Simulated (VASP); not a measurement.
# Geometry relaxation of Si3C (part 3 of 3)

Si3C (4 atoms in the cell); Kohn-Sham DFT of a periodic cell, PBEsol, VASP PAW PBE potentials, recommended, no spin polarisation (VASP 6.6.1); cutoff 200 eV, 8×8×8 k-mesh, Gaussian smearing of 0.02 eV. 

Geometry of the input (Å; fractional positions):
```
0.0000  -2.4872  -2.4872
-2.4872  0.0000  -2.4872
2.4872  2.4872  -4.9745
C  0.8750  0.8750  0.3750
Si 0.3750  0.3750  0.8750
Si 0.7500  0.7500  0.7500
Si 0.2500  0.2500  0.2500
```

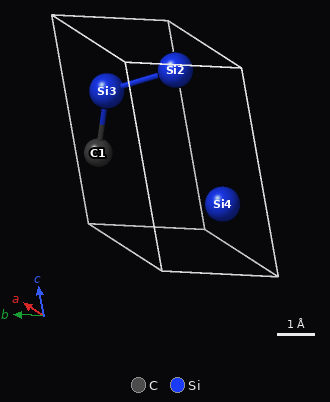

Fig. 1: The geometry at step 8, counting from 0 (ball-and-stick view of the cell of the calculation, seen at an oblique angle; atoms are numbered from 1 in the order of the input).

Parts of OUTCAR, continued
```
 -----------------------------------------------------------------------------------
     -1.03980     -1.03980     -5.87337        -0.005779     -0.005779      0.005779
      1.49431      1.49431     -6.10309         0.002041      0.002041     -0.002041
      0.04816      0.04816     -6.96133        -0.003367     -0.003367      0.003367
      0.19763      0.19763     -2.50201         0.007106      0.007106     -0.007106
 -----------------------------------------------------------------------------------
    total drift:                               -0.000080     -0.000080      0.000079

  FREE ENERGIE OF THE ION-ELECTRON SYSTEM (eV)
  ---------------------------------------------------
  free  energy   TOTEN  =       -26.1376916572 eV

  energy  without entropy=      -26.1374423410  energy(sigma->0) =      -26.13756700

--------------------------------------- Ionic step       16  -------------------------------------------

 number of electron      15.9999998 magnetization

------------------------ aborting loop because EDIFF is reached ----------------------------------------

  FORCE on cell =-STRESS in cart. coord.  units (eV):
  Direction    XX          YY          ZZ          XY          YZ          ZX
  --------------------------------------------------------------------------------------
  -------------------------------------------------------------------------------------
  Total        0.0034069      0.0034069      0.0034069      0.0099975     -0.0099975     -0.0099975
  in kB        0.1012718      0.1012718      0.1012718      0.2971829     -0.2971829     -0.2971829
  external PRESSURE =       0.1012718 kB  Pullay stress =       0.0000000 kB

 VOLUME and BASIS-vectors are now :
 -----------------------------------------------------------------------------
  energy-cutoff  :      200.00
  volume of cell :       53.90
      direct lattice vectors                 reciprocal lattice vectors
    -0.000000000 -2.304265666 -2.304265666     0.111822230 -0.322155507 -0.111822230
    -2.304265666  0.000000000 -2.304265666    -0.322155507  0.111822230 -0.111822230
     2.615626690  2.615626690 -4.919892356     0.098511048  0.098511048 -0.098511048

 POSITION                                       TOTAL-FORCE (eV/Angst)
 -----------------------------------------------------------------------------------
     -1.03969     -1.03969     -5.87311        -0.006736     -0.006736      0.006736
      1.49444      1.49444     -6.10297        -0.000207     -0.000207      0.000207
      0.04818      0.04818     -6.96097        -0.000869     -0.000869      0.000869
      0.19764      0.19764     -2.50191         0.007813      0.007813     -0.007813
 -----------------------------------------------------------------------------------
    total drift:                               -0.000059     -0.000059      0.000058

  FREE ENERGIE OF THE ION-ELECTRON SYSTEM (eV)
  ---------------------------------------------------
  free  energy   TOTEN  =       -26.1376925081 eV

  energy  without entropy=      -26.1374453291  energy(sigma->0) =      -26.13756892

--------------------------------------- Ionic step       17  -------------------------------------------

 number of electron      15.9999998 magnetization

 Free energy of the ion-electron system (eV)
  ---------------------------------------------------
  ext. energy  EPLUGINS =         0.00000000
  ---------------------------------------------------
  free energy    TOTEN  =       -26.13769959 eV

  energy without entropy =      -26.13745395  energy(sigma->0) =      -26.13757677

 E-fermi :   8.9432     XC(G=0): -10.8538

 val. band max:        8.9340137566   @ k =   0.2500   0.2500   0.0000
 cond. band min:       8.9458716074   @ k =  -0.2500  -0.2500   0.2500
 fundamental gap:      0.0118578508
 Fermi energy:         8.9432384014

 k-point     1 :       0.0000    0.0000    0.0000
  band No.  band energies     occupation
      1      -7.0975      2.00000
      2      -3.2341      2.00000
      3      -0.7643      2.00000
      4       5.7304      2.00000
      5       5.7304      2.00000
      6       7.1384      2.00000
      7       9.3104      0.00000
      8      10.5343      0.00000
      9      10.5343      0.00000
     10      11.6544      0.00000
     11      12.8087      0.00000
     12      12.8087      0.00000

 k-point     2 :       0.1250    0.0000    0.0000
  band No.  band energies     occupation
      1      -6.8630      2.00000
      2      -3.0056      2.00000
      3      -0.5037      2.00000
      4       4.5162      2.00000
      5       5.4513      2.00000
      6       6.9823      2.00000
      7       8.6731      2.00000
      8       9.7487      0.00000
      9      10.0499      0.00000
     10      11.7488      0.00000
     11      12.6776      0.00000
     12      13.2201      0.00000

 k-point     3 :       0.2500    0.0000    0.0000
  band No.  band energies     occupation
      1      -6.1896      2.00000
      2      -2.3420      2.00000
      3       0.1414      2.00000
      4       2.4607      2.00000
      5       4.8672      2.00000
      6       5.7423      2.00000
      7       6.5588      2.00000
      8       8.6687      2.00000
      9      10.3563      0.00000
     10      10.9478      0.00000
     11      12.6333      0.00000
     12      13.4186      0.00000

 k-point     4 :       0.3750    0.0000   -0.0000
  band No.  band energies     occupation
      1      -5.2047      2.00000
      2      -1.4891      2.00000
      3       0.0402      2.00000
      4       2.0089      2.00000
      5       3.3364      2.00000
      6       4.4096      2.00000
      7       5.2919      2.00000
      8       7.9551      2.00000
      9       9.9217      0.00000
     10      10.7982      0.00000
     11      12.0063      0.00000
     12      13.4681      0.00000

 k-point     5 :       0.5000    0.0000    0.0000
  band No.  band energies     occupation
      1      -4.5412      2.00000
      2      -1.6299      2.00000
      3       0.3542      2.00000
      4       1.6440      2.00000
      5       3.2627      2.00000
      6       3.9935      2.00000
      7       4.2215      2.00000
      8       7.7110      2.00000
      9       9.7135      0.00000
     10      10.8753      0.00000
     11      11.4991      0.00000
     12      13.8395      0.00000

 [... the levels of 18 k-points are left out ...]

 k-point    24 :       0.3750    0.0000    0.1250
  band No.  band energies     occupation
      1      -5.2255      2.00000
      2      -1.2516      2.00000
      3      -0.0925      2.00000
      4       1.7052      2.00000
      5       3.1523      2.00000
      6       4.3866      2.00000
      7       5.9338      2.00000
      8       8.0543      2.00000
      9       9.6662      0.00000
     10      11.1827      0.00000
     11      12.2522      0.00000
     12      12.6488      0.00000

 [... further k-points ...]

------------------------ aborting loop because EDIFF is reached ----------------------------------------

  FORCE on cell =-STRESS in cart. coord.  units (eV):
  Direction    XX          YY          ZZ          XY          YZ          ZX
  --------------------------------------------------------------------------------------
  -------------------------------------------------------------------------------------
  Total        0.0026638      0.0026638      0.0026638     -0.0028226      0.0028226      0.0028226
  in kB        0.0791884      0.0791884      0.0791884     -0.0839090      0.0839090      0.0839090
  external PRESSURE =       0.0791884 kB  Pullay stress =       0.0000000 kB

 VOLUME and BASIS-vectors are now :
 -----------------------------------------------------------------------------
  energy-cutoff  :      200.00
  volume of cell :       53.89
      direct lattice vectors                 reciprocal lattice vectors
    -0.000000000 -2.303983204 -2.303983204     0.111845290 -0.322185652 -0.111845290
    -2.303983204  0.000000000 -2.303983204    -0.322185652  0.111845290 -0.111845290
     2.616269645  2.616269645 -4.920252849     0.098495073  0.098495073 -0.098495073

 POSITION                                       TOTAL-FORCE (eV/Angst)
 -----------------------------------------------------------------------------------
     -1.03940     -1.03940     -5.87255        -0.000637     -0.000637      0.000637
      1.49522      1.49522     -6.10319        -0.000028     -0.000028      0.000028
      0.04871      0.04871     -6.96066        -0.000978     -0.000978      0.000978
      0.19811      0.19811     -2.50210         0.001644      0.001644     -0.001644
 -----------------------------------------------------------------------------------
    total drift:                                0.000061      0.000061     -0.000061

  FREE ENERGIE OF THE ION-ELECTRON SYSTEM (eV)
  ---------------------------------------------------
  free  energy   TOTEN  =       -26.1376995902 eV

  energy  without entropy=      -26.1374539491  energy(sigma->0) =      -26.13757677

 reached required accuracy - stopping structural energy minimisation
```

CONTCAR
```
Si3C
   1.00000000000000
    -0.0000000000000000   -2.3039832040785275   -2.3039832040785284
    -2.3039832040785275    0.0000000000000000   -2.3039832040785284
     2.6162696453931962    2.6162696453931966   -4.9202528494717246
  C               Si
     1     3
Direct
     0.8754451599614097    0.8754451599614097    0.3736645201157712
     0.3681070669101694    0.3681070669101694    0.8956787992694920
     0.7682713777607835    0.7682713777607835    0.6951858667176495
     0.2381763953676376    0.2381763953676376    0.2854708138970872

  0.00000000E+00  0.00000000E+00  0.00000000E+00
  0.00000000E+00  0.00000000E+00  0.00000000E+00
  0.00000000E+00  0.00000000E+00  0.00000000E+00
  0.00000000E+00  0.00000000E+00  0.00000000E+00
```

Trajectory as extended XYZ (Å, eV, eV/Å), 17 frames, from step=0 to step=16
```
4
Lattice="0.0000 -2.4872 -2.4872 -2.4872 0.0000 -2.4872 2.4872 2.4872 -4.9745" Properties=species:S:1:pos:R:3:forces:R:3 step=0 energy=-24.66300
C    -1.2436   -1.2436   -6.2181   -0.0347  -0.0347   0.0347
Si    1.2436    1.2436   -6.2181   -0.1198  -0.1198   0.1198
Si    0.0000    0.0000   -7.4617   -2.5629  -2.5629   2.5629
Si    0.0000    0.0000   -2.4872    2.7173   2.7173  -2.7173
4
Lattice="-0.0000 -2.4243 -2.4243 -2.4243 -0.0000 -2.4243 2.4275 2.4275 -4.8518" Properties=species:S:1:pos:R:3:forces:R:3 step=1 energy=-25.84688
C    -1.2126   -1.2126   -6.0603    0.0300   0.0300  -0.0300
Si    1.2093    1.2093   -6.0579    0.9746   0.9746  -0.9746
Si   -0.1182   -0.1182   -7.1547   -0.6503  -0.6503   0.6503
Si    0.1287    0.1287   -2.5530   -0.3543  -0.3543   0.3543
4
Lattice="-0.0000 -2.4203 -2.4203 -2.4203 -0.0000 -2.4203 2.4237 2.4237 -4.8440" Properties=species:S:1:pos:R:3:forces:R:3 step=2 energy=-25.85169
C    -1.2106   -1.2106   -6.0503   -0.0498  -0.0498   0.0498
Si    1.2071    1.2071   -6.0477    1.0358   1.0358  -1.0358
Si   -0.1258   -0.1258   -7.1351   -0.4902  -0.4902   0.4902
Si    0.1369    0.1369   -2.5572   -0.4959  -0.4959   0.4959
4
Lattice="-0.0000 -2.3708 -2.3708 -2.3708 -0.0000 -2.3708 2.4765 2.4765 -4.8473" Properties=species:S:1:pos:R:3:forces:R:3 step=3 energy=-26.03246
C    -1.1502   -1.1502   -5.9623   -0.3850  -0.3850   0.3850
Si    1.3222    1.3222   -6.0639    0.0779   0.0779  -0.0779
Si   -0.0910   -0.0910   -7.0215    0.4075   0.4075  -0.4075
Si    0.1567    0.1567   -2.5275   -0.1004  -0.1004   0.1004
4
Lattice="-0.0000 -2.3484 -2.3484 -2.3484 0.0000 -2.3484 2.5004 2.5004 -4.8488" Properties=species:S:1:pos:R:3:forces:R:3 step=4 energy=-26.03288
C    -1.1229   -1.1229   -5.9224   -0.5536  -0.5536   0.5536
Si    1.3745    1.3745   -6.0713   -0.5545  -0.5545   0.5545
Si   -0.0753   -0.0753   -6.9700    1.0486   1.0486  -1.0486
Si    0.1657    0.1657   -2.5141    0.0595   0.0595  -0.0595
4
Lattice="-0.0000 -2.3606 -2.3606 -2.3606 0.0000 -2.3606 2.4874 2.4874 -4.8480" Properties=species:S:1:pos:R:3:forces:R:3 step=5 energy=-26.04253
C    -1.1377   -1.1377   -5.9440   -0.4615  -0.4615   0.4615
Si    1.3462    1.3462   -6.0673   -0.1908  -0.1908   0.1908
Si   -0.0838   -0.0838   -6.9979    0.6777   0.6777  -0.6777
Si    0.1608    0.1608   -2.5214   -0.0253  -0.0253   0.0253
4
Lattice="-0.0000 -2.3097 -2.3097 -2.3097 0.0000 -2.3097 2.5939 2.5939 -4.9036" Properties=species:S:1:pos:R:3:forces:R:3 step=6 energy=-26.12604
C    -1.0665   -1.0665   -5.8627    0.2222   0.2222  -0.2222
Si    1.4810    1.4810   -6.1004   -0.2426  -0.2426   0.2426
Si    0.0256    0.0256   -6.9548    0.1273   0.1273  -0.1273
Si    0.1993    0.1993   -2.5090   -0.1070  -0.1070   0.1070
4
Lattice="-0.0000 -2.3092 -2.3092 -2.3092 0.0000 -2.3092 2.5949 2.5949 -4.9042" Properties=species:S:1:pos:R:3:forces:R:3 step=7 energy=-26.12604
C    -1.0658   -1.0658   -5.8619    0.2283   0.2283  -0.2283
Si    1.4823    1.4823   -6.1008   -0.2429  -0.2429   0.2429
Si    0.0267    0.0267   -6.9543    0.1225   0.1225  -0.1225
Si    0.1996    0.1996   -2.5089   -0.1080  -0.1080   0.1080
4
Lattice="-0.0000 -2.3067 -2.3067 -2.3067 0.0000 -2.3067 2.6016 2.6016 -4.9082" Properties=species:S:1:pos:R:3:forces:R:3 step=8 energy=-26.13435
C    -1.0551   -1.0551   -5.8649    0.1480   0.1480  -0.1480
Si    1.4826    1.4826   -6.0959   -0.0269  -0.0269   0.0269
Si    0.0364    0.0364   -6.9564   -0.0160  -0.0160   0.0160
Si    0.1996    0.1996   -2.5063   -0.1051  -0.1051   0.1051
4
Lattice="-0.0000 -2.3053 -2.3053 -2.3053 0.0000 -2.3053 2.6050 2.6050 -4.9103" Properties=species:S:1:pos:R:3:forces:R:3 step=9 energy=-26.13557
C    -1.0495   -1.0495   -5.8665    0.1054   0.1054  -0.1054
Si    1.4827    1.4827   -6.0934    0.0744   0.0744  -0.0744
Si    0.0414    0.0414   -6.9574   -0.0761  -0.0761   0.0761
Si    0.1996    0.1996   -2.5049   -0.1037  -0.1037   0.1037
4
Lattice="-0.0000 -2.3072 -2.3072 -2.3072 0.0000 -2.3072 2.6100 2.6100 -4.9173" Properties=species:S:1:pos:R:3:forces:R:3 step=10 energy=-26.13739
C    -1.0451   -1.0451   -5.8766   -0.0032  -0.0032   0.0032
Si    1.4871    1.4871   -6.1016    0.0176   0.0176  -0.0176
Si    0.0421    0.0421   -6.9638    0.0135   0.0135  -0.0135
Si    0.1972    0.1972   -2.5044   -0.0280  -0.0280   0.0280
4
Lattice="-0.0000 -2.3074 -2.3074 -2.3074 0.0000 -2.3074 2.6104 2.6104 -4.9178" Properties=species:S:1:pos:R:3:forces:R:3 step=11 energy=-26.13740
C    -1.0448   -1.0448   -5.8774   -0.0114  -0.0114   0.0114
Si    1.4874    1.4874   -6.1022    0.0133   0.0133  -0.0133
Si    0.0421    0.0421   -6.9643    0.0203   0.0203  -0.0203
Si    0.1970    0.1970   -2.5044   -0.0222  -0.0222   0.0222
4
Lattice="-0.0000 -2.3058 -2.3058 -2.3058 0.0000 -2.3058 2.6141 2.6141 -4.9199" Properties=species:S:1:pos:R:3:forces:R:3 step=12 energy=-26.13763
C    -1.0417   -1.0417   -5.8756   -0.0036  -0.0036   0.0036
Si    1.4918    1.4918   -6.1033    0.0140   0.0140  -0.0140
Si    0.0463    0.0463   -6.9636   -0.0058  -0.0058   0.0058
Si    0.1974    0.1974   -2.5032   -0.0046  -0.0046   0.0046
4
Lattice="-0.0000 -2.3051 -2.3051 -2.3051 0.0000 -2.3051 2.6157 2.6157 -4.9208" Properties=species:S:1:pos:R:3:forces:R:3 step=13 energy=-26.13766
C    -1.0404   -1.0404   -5.8749   -0.0004  -0.0004   0.0004
Si    1.4936    1.4936   -6.1038    0.0142   0.0142  -0.0142
Si    0.0481    0.0481   -6.9634   -0.0165  -0.0165   0.0165
Si    0.1975    0.1975   -2.5026    0.0028   0.0028  -0.0028
4
Lattice="-0.0000 -2.3044 -2.3044 -2.3044 0.0000 -2.3044 2.6156 2.6156 -4.9200" Properties=species:S:1:pos:R:3:forces:R:3 step=14 energy=-26.13769
C    -1.0398   -1.0398   -5.8734   -0.0058  -0.0058   0.0058
Si    1.4943    1.4943   -6.1031    0.0020   0.0020  -0.0020
Si    0.0482    0.0482   -6.9613   -0.0034  -0.0034   0.0034
Si    0.1976    0.1976   -2.5020    0.0071   0.0071  -0.0071
4
Lattice="-0.0000 -2.3043 -2.3043 -2.3043 0.0000 -2.3043 2.6156 2.6156 -4.9199" Properties=species:S:1:pos:R:3:forces:R:3 step=15 energy=-26.13769
C    -1.0397   -1.0397   -5.8731   -0.0067  -0.0067   0.0067
Si    1.4944    1.4944   -6.1030   -0.0002  -0.0002   0.0002
Si    0.0482    0.0482   -6.9610   -0.0009  -0.0009   0.0009
Si    0.1976    0.1976   -2.5019    0.0078   0.0078  -0.0078
4
Lattice="-0.0000 -2.3040 -2.3040 -2.3040 0.0000 -2.3040 2.6163 2.6163 -4.9203" Properties=species:S:1:pos:R:3:forces:R:3 step=16 energy=-26.13770
C    -1.0394   -1.0394   -5.8725   -0.0006  -0.0006   0.0006
Si    1.4952    1.4952   -6.1032    0.0000   0.0000   0.0000
Si    0.0487    0.0487   -6.9607   -0.0010  -0.0010   0.0010
Si    0.1981    0.1981   -2.5021    0.0016   0.0016  -0.0016
```

Results in brief

| quantity | value |
| --- | --- |
| outcome | converged |
| space group (tolerance 0.01 Å) | R3m (160) |
| electrons treated | 16 |
| free energy | −26.1377 eV |
| Fermi energy | 8.943 eV |
| gap on the k-point mesh | none (metallic) |
| pressure | 0.01 GPa |
| final volume | 53.89 Å³ |
| largest force (length of the vector) at the end | 0.003 eV/Å |
| final cell | a = 3.258 Å, b = 3.258 Å, c = 6.156 Å, α = 74.65°, β = 74.65°, γ = 60.00° |
| wall time | 55 s |
| peak memory | 0.12 GiB |

The volume changed by more than 5 % on the plane waves of the start, so the result carries a basis error; a second relaxation from the end is advised.

Hardware: one MPI rank of Intel Xeon Platinum 8375C (Ice Lake). The host was shared with other jobs.

A second look at the settings:

A setting needs another look in the VASP run above. ENCUT = 200 eV lies below the default cutoff (ENMAX) of the C potential. An incomplete basis shows most in the stress, where it acts as a false pressure (Pulay stress), and so also in a relaxed cell. The usual choice for stresses is about 1.3 times the largest ENMAX.

The run was repeated with this line in the INCAR, and nothing else changed:

```
ENCUT = 520
```

|  | first run | second run |
| --- | --- | --- |
| relaxed volume per atom (Å³) | 13.47 | 14.32 |
| relaxed length of the first cell vector (Å) | 3.258 | 3.332 |
| relaxed length of the third cell vector (Å) | 6.156 | 6.262 |

With the change the relaxed volume per atom grows by 0.85 Å³ (6.3 %). As far as this setting goes, the second run's values are the better ones. But the second run ends far from its input cell, whose plane waves it kept, so it should be relaxed again from there. The other settings and the input cell are as before, and weren't tested.

Both runs used VASP 6.6.1, the later one in a build with local bug fixes that don't change this comparison. The second took 208 s on one core of an Intel Xeon 6975P-C, on a shared host.

The run was started with:

```sh
cat potpaw_PBE.64/C/POTCAR potpaw_PBE.64/Si/POTCAR > POTCAR
mpirun -np 1 vasp_std > vasp.out
```
